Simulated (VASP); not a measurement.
MoN2: geometry relaxation (part 3 of 3)

The same run, continued: MoN2 (3 atoms in the cell); Kohn-Sham DFT of a periodic cell, PBE with D3(BJ), VASP PAW PBE potentials, recommended, no spin polarisation (VASP 6.6.1); cutoff 200 eV, 12×12×12 k-mesh, Gaussian smearing of 0.02 eV. 

Geometry of the input (Å; fractional positions):
```
1.3215  0.7630  3.8622
-1.3215  0.7630  3.8622
0.0000  -1.5259  3.8622
Mo 0.9975  0.9975  0.9975
N  0.2238  0.2238  0.2238
N  0.4386  0.4386  0.4386
```

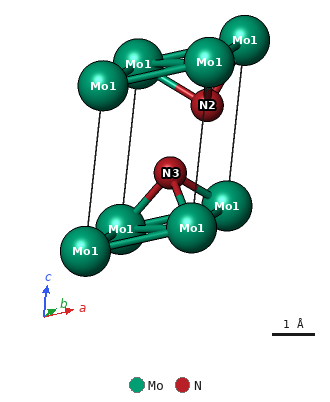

The geometry at step 5, counting from 0 (ball-and-stick view of the reduced cell, seen slightly off an axis; atoms are numbered from 1 in the order of the input).

## Parts of OUTCAR, continued
```
 VOLUME and BASIS-vectors are now :
 -----------------------------------------------------------------------------
  energy-cutoff  :      200.00
  volume of cell :       23.36
      direct lattice vectors                 reciprocal lattice vectors
     1.337279810  0.772078856  3.771564714     0.373893329  0.215867414  0.088380648
    -1.337279810  0.772078856  3.771564714    -0.373893329  0.215867414  0.088380648
     0.000000000 -1.544157718  3.771564713     0.000000000 -0.431734828  0.088380648

 POSITION                                       TOTAL-FORCE (eV/Angst)
 -----------------------------------------------------------------------------------
      0.00000     -0.00000     11.30416         0.000000     -0.000000      0.001506
      0.00000     -0.00000      2.51113         0.000000     -0.000000      0.004969
      0.00000     -0.00000      4.96711        -0.000000      0.000000     -0.006475
 -----------------------------------------------------------------------------------
    total drift:                                0.000000      0.000001      0.000373

  FREE ENERGIE OF THE ION-ELECTRON SYSTEM (eV)
  ---------------------------------------------------
  free  energy   TOTEN  =       -25.0393755117 eV

  energy  without entropy=      -25.0387628093  energy(sigma->0) =      -25.03906916

--------------------------------------- Ionic step       10  -------------------------------------------

 number of electron      24.0000006 magnetization

------------------------ aborting loop because EDIFF is reached ----------------------------------------

 Edisp (eV)   -1.24886

 E8    (eV) :    -0.4891

  FORCE on cell =-STRESS in cart. coord.  units (eV):
  Direction    XX          YY          ZZ          XY          YZ          ZX
  --------------------------------------------------------------------------------------
  -------------------------------------------------------------------------------------
  Total      -9.85755    -9.85755    -9.85940     0.00000     0.00000     0.00000
  in kB    -675.96248  -675.96248  -676.08960     0.00000     0.00000     0.00000
  external pressure =     -676.00 kB  Pullay stress =        0.00 kB

 VOLUME and BASIS-vectors are now :
 -----------------------------------------------------------------------------
  energy-cutoff  :      200.00
  volume of cell :       23.36
      direct lattice vectors                 reciprocal lattice vectors
     1.337305543  0.772093713  3.771419571     0.373886134  0.215863260  0.088384049
    -1.337305543  0.772093713  3.771419571    -0.373886134  0.215863260  0.088384049
     0.000000000 -1.544187431  3.771419570     0.000000000 -0.431726521  0.088384049

 POSITION                                       TOTAL-FORCE (eV/Angst)
 -----------------------------------------------------------------------------------
      0.00000     -0.00000     11.30371         0.000000     -0.000000      0.002600
      0.00000     -0.00000      2.51102         0.000000     -0.000000      0.004916
      0.00000     -0.00000      4.96694        -0.000000      0.000000     -0.007517
 -----------------------------------------------------------------------------------
    total drift:                               -0.000000      0.000001      0.000484

  FREE ENERGIE OF THE ION-ELECTRON SYSTEM (eV)
  ---------------------------------------------------
  free  energy   TOTEN  =       -25.0393753543 eV

  energy  without entropy=      -25.0387618578  energy(sigma->0) =      -25.03906861

--------------------------------------- Ionic step       11  -------------------------------------------

 number of electron      24.0000006 magnetization

 Free energy of the ion-electron system (eV)
  ---------------------------------------------------
  ext. energy  EPLUGINS =         0.00000000
  ---------------------------------------------------
  free energy    TOTEN  =       -23.79052105 eV

  energy without entropy =      -23.78990857  energy(sigma->0) =      -23.79021481

 E-fermi :  13.3107     XC(G=0): -14.2923

 val. band max:       13.3101532791   @ k =   0.5000   0.4167   0.2500
 cond. band min:      13.3134212041   @ k =  -0.3333   0.1667   0.0833
 fundamental gap:      0.0032679250
 Fermi energy:        13.3107492013

 k-point     1 :       0.0000    0.0000    0.0000
  band No.  band energies     occupation
      1     -48.2094      2.00000
      2     -22.6006      2.00000
      3     -21.1385      2.00000
      4     -21.1385      2.00000
      5      -6.6499      2.00000
      6       0.5263      2.00000
      7       4.0149      2.00000
      8       9.1865      2.00000
      9       9.1865      2.00000
     10      10.3216      2.00000
     11      10.3216      2.00000
     12      14.3906      0.00000
     13      15.8691      0.00000
     14      17.0495      0.00000
     15      17.0495      0.00000
     16      18.8116      0.00000

 k-point     2 :       0.0833    0.0000    0.0000
  band No.  band energies     occupation
      1     -48.1891      2.00000
      2     -22.5703      2.00000
      3     -21.4475      2.00000
      4     -21.2307      2.00000
      5      -6.4723      2.00000
      6       0.2992      2.00000
      7       4.1876      2.00000
      8       8.6719      2.00000
      9       9.2970      2.00000
     10       9.9083      2.00000
     11       9.9352      2.00000
     12      14.2298      0.00000
     13      15.2191      0.00000
     14      17.2866      0.00000
     15      17.6612      0.00000
     16      18.4274      0.00000

 k-point     3 :       0.1667   -0.0000    0.0000
  band No.  band energies     occupation
      1     -48.1303      2.00000
      2     -22.4774      2.00000
      3     -21.8733      2.00000
      4     -21.3713      2.00000
      5      -5.9706      2.00000
      6      -0.2368      2.00000
      7       4.5491      2.00000
      8       8.1081      2.00000
      9       9.0104      2.00000
     10       9.7580      2.00000
     11      10.0320      2.00000
     12      13.6952      0.00000
     13      14.6528      0.00000
     14      17.7930      0.00000
     15      17.8637      0.00000
     16      18.7558      0.00000

 k-point     4 :       0.2500    0.0000    0.0000
  band No.  band energies     occupation
      1     -48.0486      2.00000
      2     -22.4365      2.00000
      3     -22.3659      2.00000
      4     -21.5628      2.00000
      5      -5.2433      2.00000
      6      -0.9211      2.00000
      7       4.5787      2.00000
      8       7.6624      2.00000
      9       8.1842      2.00000
     10       9.5864      2.00000
     11      10.9164      2.00000
     12      13.0946      2.00000
     13      14.0475      0.00000
     14      17.6552      0.00000
     15      18.1264      0.00000
     16      18.7989      0.00000

 k-point     5 :       0.3333   -0.0000    0.0000
  band No.  band energies     occupation
      1     -47.9646      2.00000
      2     -22.8817      2.00000
      3     -22.2245      2.00000
      4     -21.6581      2.00000
      5      -4.4130      2.00000
      6      -1.5642      2.00000
      7       4.3902      2.00000
      8       7.0772      2.00000
      9       7.6356      2.00000
     10       9.6807      2.00000
     11      12.0702      2.00000
     12      13.0145      2.00000
     13      13.8723      0.00000
     14      17.9755      0.00000
     15      18.2215      0.00000
     16      19.3146      0.00000

 [... the levels of 18 k-points are left out ...]

 k-point    24 :      -0.4167    0.1667    0.0000
  band No.  band energies     occupation
      1     -47.8602      2.00000
      2     -23.2431      2.00000
      3     -22.1084      2.00000
      4     -22.0748      2.00000
      5      -3.0026      2.00000
      6      -2.4562      2.00000
      7       4.8291      2.00000
      8       5.3545      2.00000
      9       6.7251      2.00000
     10      10.5765      2.00000
     11      12.1741      2.00000
     12      13.3759      0.00000
     13      13.5447      0.00000
     14      16.9635      0.00000
     15      18.9026      0.00000
     16      20.3140      0.00000

 [... further k-points ...]

------------------------ aborting loop because EDIFF is reached ----------------------------------------

 Edisp (eV)   -1.24886

 E8    (eV) :    -0.4891

  FORCE on cell =-STRESS in cart. coord.  units (eV):
  Direction    XX          YY          ZZ          XY          YZ          ZX
  --------------------------------------------------------------------------------------
  -------------------------------------------------------------------------------------
  Total      -9.85533    -9.85533    -9.84955     0.00000     0.00000     0.00000
  in kB    -675.81080  -675.81080  -675.41446     0.00000     0.00000     0.00000
  external pressure =     -675.68 kB  Pullay stress =        0.00 kB

 VOLUME and BASIS-vectors are now :
 -----------------------------------------------------------------------------
  energy-cutoff  :      200.00
  volume of cell :       23.36
      direct lattice vectors                 reciprocal lattice vectors
     1.337342183  0.772114867  3.771212916     0.373875891  0.215857346  0.088388893
    -1.337342183  0.772114867  3.771212916    -0.373875891  0.215857346  0.088388893
    -0.000000000 -1.544229740  3.771212915     0.000000000 -0.431714693  0.088388892

 POSITION                                       TOTAL-FORCE (eV/Angst)
 -----------------------------------------------------------------------------------
     -0.00000     -0.00000     11.30318        -0.000000     -0.000000      0.000586
     -0.00000     -0.00000      2.51105        -0.000000     -0.000000      0.000430
     -0.00000     -0.00000      4.96641         0.000000      0.000000     -0.001016
 -----------------------------------------------------------------------------------
    total drift:                                0.000000      0.000001      0.000419

  FREE ENERGIE OF THE ION-ELECTRON SYSTEM (eV)
  ---------------------------------------------------
  free  energy   TOTEN  =       -25.0393770614 eV

  energy  without entropy=      -25.0387645870  energy(sigma->0) =      -25.03907082

 reached required accuracy - stopping structural energy minimisation
```

## CONTCAR
```
MoN2
   1.00000000000000
     1.3373421830207088    0.7721148674111178    3.7712129159727654
    -1.3373421830207088    0.7721148674111178    3.7712129159727654
    -0.0000000000000000   -1.5442297399819389    3.7712129152760325
  Mo              N
     1     2
Direct
     0.9990753285503100    0.9990753285503100    0.9990753285622282
     0.2219488765913495    0.2219488765913495    0.2219488765976360
     0.4389757948583441    0.4389757948583441    0.4389757948401393

  0.00000000E+00  0.00000000E+00  0.00000000E+00
  0.00000000E+00  0.00000000E+00  0.00000000E+00
  0.00000000E+00  0.00000000E+00  0.00000000E+00
```

## Trajectory as extended XYZ (Å, eV, eV/Å), 11 frames, from step=0 to step=10
```
3
Lattice="1.3215 0.7630 3.8622 -1.3215 0.7630 3.8622 0.0000 -1.5259 3.8622" Properties=species:S:1:pos:R:3:forces:R:3 step=0 energy=-24.99916
Mo    0.0000    0.0000   11.5580    0.0000   0.0000   0.0701
N     0.0000    0.0000    2.5934    0.0000   0.0000  -0.3292
N     0.0000    0.0000    5.0822    0.0000   0.0000   0.2591
3
Lattice="1.3424 0.7750 3.7428 -1.3424 0.7750 3.7428 0.0000 -1.5501 3.7428" Properties=species:S:1:pos:R:3:forces:R:3 step=1 energy=-25.02499
Mo    0.0000    0.0000   11.2041    0.0000   0.0000   0.8084
N     0.0000    0.0000    2.4979    0.0000   0.0000  -0.3615
N     0.0000    0.0000    4.9372    0.0000   0.0000  -0.4469
3
Lattice="1.3356 0.7711 3.7813 -1.3356 0.7711 3.7813 0.0000 -1.5422 3.7813" Properties=species:S:1:pos:R:3:forces:R:3 step=2 energy=-25.03206
Mo    0.0000    0.0000   11.3183    0.0000   0.0000   0.6072
N     0.0000    0.0000    2.5288    0.0000   0.0000  -0.4064
N     0.0000    0.0000    4.9839    0.0000   0.0000  -0.2009
3
Lattice="1.3363 0.7715 3.7771 -1.3363 0.7715 3.7771 0.0000 -1.5430 3.7771" Properties=species:S:1:pos:R:3:forces:R:3 step=3 energy=-25.03218
Mo    0.0000    0.0000   11.3057    0.0000   0.0000   0.6260
N     0.0000    0.0000    2.5254    0.0000   0.0000  -0.4117
N     0.0000    0.0000    4.9788    0.0000   0.0000  -0.2142
3
Lattice="1.3409 0.7742 3.7513 -1.3409 0.7742 3.7513 0.0000 -1.5483 3.7513" Properties=species:S:1:pos:R:3:forces:R:3 step=4 energy=-25.03233
Mo    0.0000    0.0000    0.0038    0.0000   0.0000  -0.5439
N     0.0000    0.0000    2.4853    0.0000   0.0000   0.4071
N     0.0000    0.0000    4.9385    0.0000   0.0000   0.1369
3
Lattice="1.3386 0.7728 3.7641 -1.3386 0.7728 3.7641 0.0000 -1.5457 3.7641" Properties=species:S:1:pos:R:3:forces:R:3 step=5 energy=-25.03904
Mo    0.0000    0.0000   11.2814    0.0000   0.0000   0.0476
N     0.0000    0.0000    2.5052    0.0000   0.0000   0.0058
N     0.0000    0.0000    4.9584    0.0000   0.0000  -0.0534
3
Lattice="1.3386 0.7728 3.7643 -1.3386 0.7728 3.7643 0.0000 -1.5456 3.7643" Properties=species:S:1:pos:R:3:forces:R:3 step=6 energy=-25.03904
Mo    0.0000    0.0000   11.2818    0.0000   0.0000   0.0574
N     0.0000    0.0000    2.5056    0.0000   0.0000  -0.0014
N     0.0000    0.0000    4.9588    0.0000   0.0000  -0.0560
3
Lattice="1.3366 0.7717 3.7755 -1.3366 0.7717 3.7755 0.0000 -1.5434 3.7755" Properties=species:S:1:pos:R:3:forces:R:3 step=7 energy=-25.03927
Mo    0.0000    0.0000   11.3162    0.0000   0.0000  -0.0263
N     0.0000    0.0000    2.5141    0.0000   0.0000   0.0059
N     0.0000    0.0000    4.9716    0.0000   0.0000   0.0204
3
Lattice="1.3373 0.7721 3.7716 -1.3373 0.7721 3.7716 0.0000 -1.5442 3.7716" Properties=species:S:1:pos:R:3:forces:R:3 step=8 energy=-25.03938
Mo    0.0000    0.0000   11.3042    0.0000   0.0000   0.0015
N     0.0000    0.0000    2.5111    0.0000   0.0000   0.0050
N     0.0000    0.0000    4.9671    0.0000   0.0000  -0.0065
3
Lattice="1.3373 0.7721 3.7714 -1.3373 0.7721 3.7714 0.0000 -1.5442 3.7714" Properties=species:S:1:pos:R:3:forces:R:3 step=9 energy=-25.03938
Mo    0.0000    0.0000   11.3037    0.0000   0.0000   0.0026
N     0.0000    0.0000    2.5110    0.0000   0.0000   0.0049
N     0.0000    0.0000    4.9669    0.0000   0.0000  -0.0075
3
Lattice="1.3373 0.7721 3.7712 -1.3373 0.7721 3.7712 -0.0000 -1.5442 3.7712" Properties=species:S:1:pos:R:3:forces:R:3 step=10 energy=-25.03938
Mo    0.0000    0.0000   11.3032    0.0000   0.0000   0.0006
N     0.0000    0.0000    2.5110    0.0000   0.0000   0.0004
N     0.0000    0.0000    4.9664    0.0000   0.0000  -0.0010
```

## Key numbers

```tsv
quantity	value
outcome	converged
space group (tolerance 0.01 Å)	R3m (160)
electrons treated	24
free energy	−25.0394 eV
dispersion energy	−1.2489 eV
gap on the k-point mesh	none (metallic)
pressure	−67.57 GPa
final volume	23.36 Å³
largest force (length of the vector) at the end	0.001 eV/Å
final cell	a = 4.075 Å, b = 4.075 Å, c = 4.075 Å, α = 38.32°, β = 38.32°, γ = 38.32°
hardware	1 thread of AMD EPYC (Zen 5), 192 GiB of memory available, shared host
wall time	2.3 min
peak memory	0.13 GiB
```

## Notes

The cell is under a tension of 68 GPa at this level, so it is not at its volume of zero pressure.

Refining the calculation:

A setting needs another look in the VASP run above. ENCUT = 200 eV lies below the default cutoff (ENMAX) of the N potential. An incomplete basis shows most in the stress, where it acts as a false pressure (Pulay stress), and so also in a relaxed cell. The usual choice for stresses is about 1.3 times the largest ENMAX.

The run was repeated with this line in the INCAR, all else as before:

```
ENCUT = 520
```

|  | first run | second run |
| --- | --- | --- |
| volume per atom, which ISIF = 4 holds fixed (Å³) | 7.79 | 7.79 |
| relaxed length of the first cell vector (Å) | 4.075 | 3.693 |

With the change the first cell vector shrinks by 0.382 Å (9.4 %). As far as this setting goes, the second run's values are the better ones. But the second run ends far from its input cell, whose plane waves it kept, so it should be relaxed again from there. The other settings and the input cell are as before, and weren't tested. The cell's angles change too, so the two relaxations may have reached different minima.

Both runs used VASP 6.6.1, the later one in a build with local bug fixes that don't change this comparison. The second took 12 min on one core of an Intel Xeon 6975P-C, on a shared host.

The run was launched with:

```sh
cat potpaw_PBE.64/Mo_sv/POTCAR potpaw_PBE.64/N/POTCAR > POTCAR
mpirun -np 1 vasp_std > vasp.out
```
